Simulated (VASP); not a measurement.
**Potential calculation of AlInSbAs (part 2 of 2)**

The same run, continued: AlInSbAs (interface cell, 16 atoms in the cell); Kohn-Sham DFT of a periodic cell, LDA, VASP PAW LDA potentials, recommended, no spin polarisation (VASP 6.6.1); cutoff 220 eV, 3×2×1 k-mesh, Gaussian smearing of 0.05 eV. 

Geometry of the input (Å; fractional positions):
```
4.3459  0.0000  0.0000
0.0000  6.1461  0.0000
0.0000  0.0000  16.9189
Al 0.0000  0.0164  0.9975
Al 0.5000  0.5156  0.1300
Al 0.0000  0.0157  0.2521
Al 0.5000  0.5164  0.3845
Sb 0.0000  0.2677  0.1252
Sb 0.5000  0.7694  0.0038
Sb 0.0000  0.2697  0.3783
Sb 0.5000  0.7676  0.2569
In 0.0000  0.9821  0.5062
In 0.5000  0.4782  0.6277
In 0.0000  0.9783  0.7541
In 0.5000  0.4821  0.8756
As 0.0000  0.2342  0.6305
As 0.5000  0.7363  0.5043
As 0.0000  0.2362  0.8777
As 0.5000  0.7342  0.7513
```

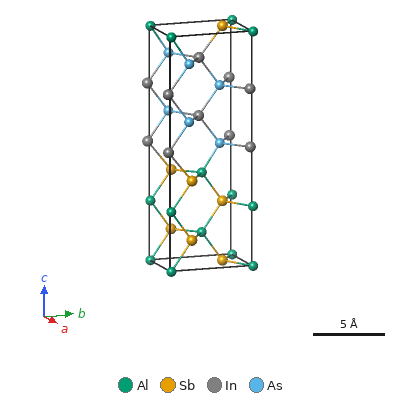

Fig. 1: The structure as given in the input (ball-and-stick view of the cell of the calculation, seen slightly off an axis). An atom can appear more than once, as a periodic image.

**Parts of OUTCAR, continued**
```
 k-point     1 :       0.0000    0.0000    0.0000
  band No.  band energies     occupation
      1     -10.0410      2.00000
      2      -9.9990      2.00000
      3      -9.9446      2.00000
      4      -9.8960      2.00000
      5      -9.8829      2.00000
      6      -9.8690      2.00000
      7      -9.8672      2.00000
      8      -9.8536      2.00000
      9      -9.8496      2.00000
     10      -9.8333      2.00000
     11      -9.8290      2.00000
     12      -9.8110      2.00000
     13      -9.7969      2.00000
     14      -9.7817      2.00000
     15      -9.7695      2.00000
     16      -9.7665      2.00000
     17      -9.7651      2.00000
     18      -9.7622      2.00000
     19      -9.7576      2.00000
     20      -9.7465      2.00000
     21      -7.1721      2.00000
     22      -6.6632      2.00000
     23      -6.1635      2.00000
     24      -5.6719      2.00000
     25      -5.4769      2.00000
     26      -5.1312      2.00000
     27      -4.4879      2.00000
     28      -4.2616      2.00000
     29      -1.3772      2.00000
     30      -1.1139      2.00000
     31      -0.9813      2.00000
     32      -0.2962      2.00000
     33      -0.2534      2.00000
     34       1.2529      2.00000
     35       1.2639      2.00000
     36       1.6064      2.00000
     37       1.6111      2.00000
     38       1.7318      2.00000
     39       1.9336      2.00000
     40       2.1385      2.00000
     41       2.4941      2.00000
     42       2.5169      2.00000
     43       2.5790      2.00000
     44       3.3602      2.00000
     45       3.3906      2.00000
     46       3.4517      2.00000
     47       3.4756      2.00000
     48       4.2312      2.00000
     49       4.2861      2.00000
     50       4.4486      2.00000
     51       4.4947      2.00000
     52       4.5866      1.99887
     53       4.8167      0.00113
     54       5.7282      0.00000
     55       6.1482      0.00000
     56       6.1661      0.00000
     57       6.2472      0.00000
     58       6.4356      0.00000
     59       6.6902      0.00000
     60       6.9993      0.00000
     61       7.0337      0.00000
     62       7.7379      0.00000
     63       7.9077      0.00000
     64       8.0365      0.00000

 k-point     2 :       0.3333    0.0000    0.0000
  band No.  band energies     occupation
      1     -10.0371      2.00000
      2     -10.0256      2.00000
      3      -9.9780      2.00000
      4      -9.9517      2.00000
      5      -9.8677      2.00000
      6      -9.8571      2.00000
      7      -9.8449      2.00000
      8      -9.8370      2.00000
      9      -9.8292      2.00000
     10      -9.8259      2.00000
     11      -9.8238      2.00000
     12      -9.8196      2.00000
     13      -9.7907      2.00000
     14      -9.7877      2.00000
     15      -9.7821      2.00000
     16      -9.7765      2.00000
     17      -9.7669      2.00000
     18      -9.7589      2.00000
     19      -9.7533      2.00000
     20      -9.7524      2.00000
     21      -6.5326      2.00000
     22      -6.1187      2.00000
     23      -5.6717      2.00000
     24      -5.4772      2.00000
     25      -5.2582      2.00000
     26      -4.7072      2.00000
     27      -4.3284      2.00000
     28      -4.3160      2.00000
     29      -1.2172      2.00000
     30      -1.1124      2.00000
     31      -0.9309      2.00000
     32      -0.7601      2.00000
     33      -0.6988      2.00000
     34       0.3008      2.00000
     35       0.4879      2.00000
     36       1.0682      2.00000
     37       1.0753      2.00000
     38       1.4095      2.00000
     39       1.4424      2.00000
     40       1.8336      2.00000
     41       1.8604      2.00000
     42       2.0436      2.00000
     43       2.0625      2.00000
     44       2.2387      2.00000
     45       2.2866      2.00000
     46       2.6345      2.00000
     47       2.7074      2.00000
     48       2.7546      2.00000
     49       2.8114      2.00000
     50       2.9001      2.00000
     51       3.1608      2.00000
     52       4.2121      2.00000
     53       6.1831      0.00000
     54       6.1950      0.00000
     55       6.3159      0.00000
     56       6.3186      0.00000
     57       6.6725      0.00000
     58       6.6837      0.00000
     59       6.7635      0.00000
     60       6.8276      0.00000
     61       7.2493      0.00000
     62       7.5526      0.00000
     63       8.0138      0.00000
     64       8.0428      0.00000

 k-point     3 :       0.0000    0.5000    0.0000
  band No.  band energies     occupation
      1      -9.9980      2.00000
      2      -9.9969      2.00000
      3      -9.9511      2.00000
      4      -9.9488      2.00000
      5      -9.8713      2.00000
      6      -9.8689      2.00000
      7      -9.8564      2.00000
      8      -9.8554      2.00000
      9      -9.8484      2.00000
     10      -9.8471      2.00000
     11      -9.8442      2.00000
     12      -9.8440      2.00000
     13      -9.7837      2.00000
     14      -9.7823      2.00000
     15      -9.7677      2.00000
     16      -9.7674      2.00000
     17      -9.7620      2.00000
     18      -9.7597      2.00000
     19      -9.7516      2.00000
     20      -9.7504      2.00000
     21      -6.4920      2.00000
     22      -6.4897      2.00000
     23      -6.1319      2.00000
     24      -6.1315      2.00000
     25      -5.3310      2.00000
     26      -5.3293      2.00000
     27      -4.9653      2.00000
     28      -4.9632      2.00000
     29      -1.1467      2.00000
     30      -1.1455      2.00000
     31      -0.1237      2.00000
     32      -0.1224      2.00000
     33      -0.0065      2.00000
     34      -0.0055      2.00000
     35       1.0193      2.00000
     36       1.0198      2.00000
     37       2.8814      2.00000
     38       2.8820      2.00000
     39       2.9634      2.00000
     40       2.9664      2.00000
     41       2.9794      2.00000
     42       2.9799      2.00000
     43       3.2120      2.00000
     44       3.2130      2.00000
     45       3.2934      2.00000
     46       3.2948      2.00000
     47       3.3477      2.00000
     48       3.3489      2.00000
     49       3.5238      2.00000
     50       3.5248      2.00000
     51       3.5783      2.00000
     52       3.5814      2.00000
     53       5.3320      0.00000
     54       5.3337      0.00000
     55       6.3709      0.00000
     56       6.3718      0.00000
     57       6.4486      0.00000
     58       6.4493      0.00000
     59       6.6197      0.00000
     60       6.6207      0.00000
     61       7.4512      0.00000
     62       7.4522      0.00000
     63       8.0918      0.00000
     64       8.0939      0.00000

 k-point     4 :       0.3333    0.5000    0.0000
  band No.  band energies     occupation
      1     -10.0152      2.00000
      2     -10.0143      2.00000
      3      -9.9650      2.00000
      4      -9.9628      2.00000
      5      -9.8659      2.00000
      6      -9.8639      2.00000
      7      -9.8476      2.00000
      8      -9.8465      2.00000
      9      -9.8459      2.00000
     10      -9.8449      2.00000
     11      -9.8271      2.00000
     12      -9.8268      2.00000
     13      -9.7754      2.00000
     14      -9.7735      2.00000
     15      -9.7720      2.00000
     16      -9.7697      2.00000
     17      -9.7637      2.00000
     18      -9.7626      2.00000
     19      -9.7594      2.00000
     20      -9.7587      2.00000
     21      -6.0739      2.00000
     22      -6.0714      2.00000
     23      -5.7316      2.00000
     24      -5.7311      2.00000
     25      -4.8835      2.00000
     26      -4.8824      2.00000
     27      -4.5237      2.00000
     28      -4.5219      2.00000
     29      -1.0524      2.00000
     30      -1.0517      2.00000
     31      -0.8553      2.00000
     32      -0.8533      2.00000
     33      -0.4689      2.00000
     34      -0.4671      2.00000
     35      -0.3793      2.00000
     36      -0.3773      2.00000
     37       1.3987      2.00000
     38       1.3992      2.00000
     39       1.6025      2.00000
     40       1.6030      2.00000
     41       1.6266      2.00000
     42       1.6269      2.00000
     43       2.4006      2.00000
     44       2.4012      2.00000
     45       3.1526      2.00000
     46       3.1543      2.00000
     47       3.2724      2.00000
     48       3.2743      2.00000
     49       3.3047      2.00000
     50       3.3069      2.00000
     51       3.6317      2.00000
     52       3.6324      2.00000
     53       6.1865      0.00000
     54       6.1867      0.00000
     55       6.9321      0.00000
     56       6.9332      0.00000
     57       7.0294      0.00000
     58       7.0300      0.00000
     59       7.6397      0.00000
     60       7.6405      0.00000
     61       8.2791      0.00000
     62       8.2802      0.00000
     63       8.3473      0.00000
     64       8.3481      0.00000

------------------------ aborting loop because EDIFF is reached ----------------------------------------

  FORCE on cell =-STRESS in cart. coord.  units (eV):
  Direction    XX          YY          ZZ          XY          YZ          ZX
  --------------------------------------------------------------------------------------
  -------------------------------------------------------------------------------------
  Total       -4.9360256     -9.2702661     -1.7103769      0.0000000     -0.0052141      0.0000000
  in kB      -17.4998608    -32.8661925     -6.0638578      0.0000000     -0.0184857      0.0000000
  external PRESSURE =     -18.8099704 kB  Pullay stress =       0.0000000 kB

 VOLUME and BASIS-vectors are now :
 -----------------------------------------------------------------------------
  energy-cutoff  :      220.00
  volume of cell :      451.91
      direct lattice vectors                 reciprocal lattice vectors
     4.345936826  0.000000000  0.000000000     0.230099985  0.000000000  0.000000000
     0.000000000  6.146082800  0.000000000     0.000000000  0.162705260  0.000000000
     0.000000000  0.000000000 16.918878502     0.000000000  0.000000000  0.059105573

 POSITION                                       TOTAL-FORCE (eV/Angst)
 -----------------------------------------------------------------------------------
      0.00000      0.10058     16.87657         0.000000      0.006698     -0.006647
      2.17297      3.16910      2.19928         0.000000      0.010639      0.000276
      0.00000      0.09629      4.26592         0.000000      0.011041     -0.007601
      2.17297      3.17373      6.50539         0.000000      0.009767      0.010129
      0.00000      1.64524      2.11787         0.000000     -0.010270      0.004943
      2.17297      4.72881      0.06357         0.000000     -0.005571     -0.010009
      0.00000      1.65750      6.40023         0.000000     -0.012543      0.005662
      2.17297      4.71799      4.34648         0.000000     -0.002056     -0.006686
      0.00000      6.03590      8.56489         0.000000     -0.015320     -0.001677
      2.17297      2.93909     10.61990         0.000000     -0.007824     -0.004227
      0.00000      6.01274     12.75936         0.000000     -0.008097      0.009132
      2.17297      2.96331     14.81489         0.000000     -0.016159      0.009293
      0.00000      1.43938     10.66783         0.000000      0.010416     -0.006469
      2.17297      4.52509      8.53177         0.000000      0.008898     -0.015119
      0.00000      1.45169     14.84955         0.000000      0.007793      0.009966
      2.17297      4.51221     12.71125         0.000000      0.012588      0.009036
 -----------------------------------------------------------------------------------
    total drift:                                0.000000     -0.003434      0.000480

  FREE ENERGIE OF THE ION-ELECTRON SYSTEM (eV)
  ---------------------------------------------------
  free  energy   TOTEN  =       -72.3717897842 eV

  energy  without entropy=      -72.3717427775  energy(sigma->0) =      -72.37176628
```

**CONTCAR**
```
AlInSbAs
   1.00000000000000
     4.3459368255999999    0.0000000000000000    0.0000000000000000
     0.0000000000000000    6.1460828000000003    0.0000000000000000
     0.0000000000000000    0.0000000000000000   16.9188785023999984
  Al              Sb              In              As
     4     4     4     4
Direct
     0.0000000000000000    0.0163647382725358    0.9974994222190361
     0.5000000000000000    0.5156292663498334    0.1299895473296502
     0.0000000000000000    0.0156669378107424    0.2521396584751585
     0.5000000000000000    0.5163826302893710    0.3845049846423052
     0.0000000000000000    0.2676897727349399    0.1251779098563190
     0.5000000000000000    0.7694023722795862    0.0037573454675623
     0.0000000000000000    0.2696831733261504    0.3782894354433139
     0.5000000000000000    0.7676425206074526    0.2569011593401100
     0.0000000000000000    0.9820734159700635    0.5062328824442872
     0.5000000000000000    0.4782058375769154    0.6276951040469569
     0.0000000000000000    0.9783039598844852    0.7541492428216259
     0.5000000000000000    0.4821459823911383    0.8756425161281456
     0.0000000000000000    0.2341951226833601    0.6305282857546288
     0.5000000000000000    0.7362563213488613    0.5042752499020438
     0.0000000000000000    0.2361972917667998    0.8776913544744431
     0.5000000000000000    0.7341606567077505    0.7513054610544145

  0.00000000E+00  0.00000000E+00  0.00000000E+00
  0.00000000E+00  0.00000000E+00  0.00000000E+00
  0.00000000E+00  0.00000000E+00  0.00000000E+00
  0.00000000E+00  0.00000000E+00  0.00000000E+00
  0.00000000E+00  0.00000000E+00  0.00000000E+00
  0.00000000E+00  0.00000000E+00  0.00000000E+00
  0.00000000E+00  0.00000000E+00  0.00000000E+00
  0.00000000E+00  0.00000000E+00  0.00000000E+00
  0.00000000E+00  0.00000000E+00  0.00000000E+00
  0.00000000E+00  0.00000000E+00  0.00000000E+00
  0.00000000E+00  0.00000000E+00  0.00000000E+00
  0.00000000E+00  0.00000000E+00  0.00000000E+00
  0.00000000E+00  0.00000000E+00  0.00000000E+00
  0.00000000E+00  0.00000000E+00  0.00000000E+00
  0.00000000E+00  0.00000000E+00  0.00000000E+00
  0.00000000E+00  0.00000000E+00  0.00000000E+00
```

**Key numbers**

| quantity | value |
| --- | --- |
| outcome | converged |
| electrons treated | 104 |
| free energy | −72.3718 eV |
| gap on the k-point mesh | 0.23 eV |
| largest force (length of the vector) | 0.019 eV/Å |
| hardware | 8 threads of Intel Xeon @ 2.90GHz (Ice Lake), 360 GiB of memory available, shared host |
| wall time | 16 s (CPU time 2 min) |
| peak memory | 0.15 GiB |

**Remarks**

The mesh needn't hold the band edges, so the true gap of this method can differ. The k-point mesh may be coarse for a cell of this size, so the results may not be converged.

Follow-up:

There is a fault in the input of the VASP run above. ENCUT = 220 eV lies below the default cutoff (ENMAX) of the Al potential. An incomplete basis shows most in the stress, where it acts as a false pressure (Pulay stress), and so also in a relaxed cell. The usual choice for stresses is about 1.3 times the largest ENMAX.

So the calculation was run again with this line in the INCAR, all else as before:

```
ENCUT = 320
```

|  | first run | second run |
| --- | --- | --- |
| pressure (GPa) | -1.88 | -0.64 |
| gap on the k mesh (eV) | 0.23 | 0.23 |
| largest force on an atom (eV/Å) | 0.019 | 0.022 |

With the change the pressure rises by 1.24 GPa. As far as this setting goes, the second run's values are the better ones. The other settings and the input cell are as before, and weren't tested.

Both runs used VASP 6.6.1, the later one in a build with local bug fixes that don't change this comparison. The second took 60 s on one core of an Intel Xeon 6975P-C, on a shared host.

The calculation was launched with:

```sh
cat potpaw_LDA.64/Al/POTCAR potpaw_LDA.64/Sb/POTCAR potpaw_LDA.64/In_d/POTCAR potpaw_LDA.64/As/POTCAR > POTCAR
mpirun -np 8 vasp_std > vasp.out
```
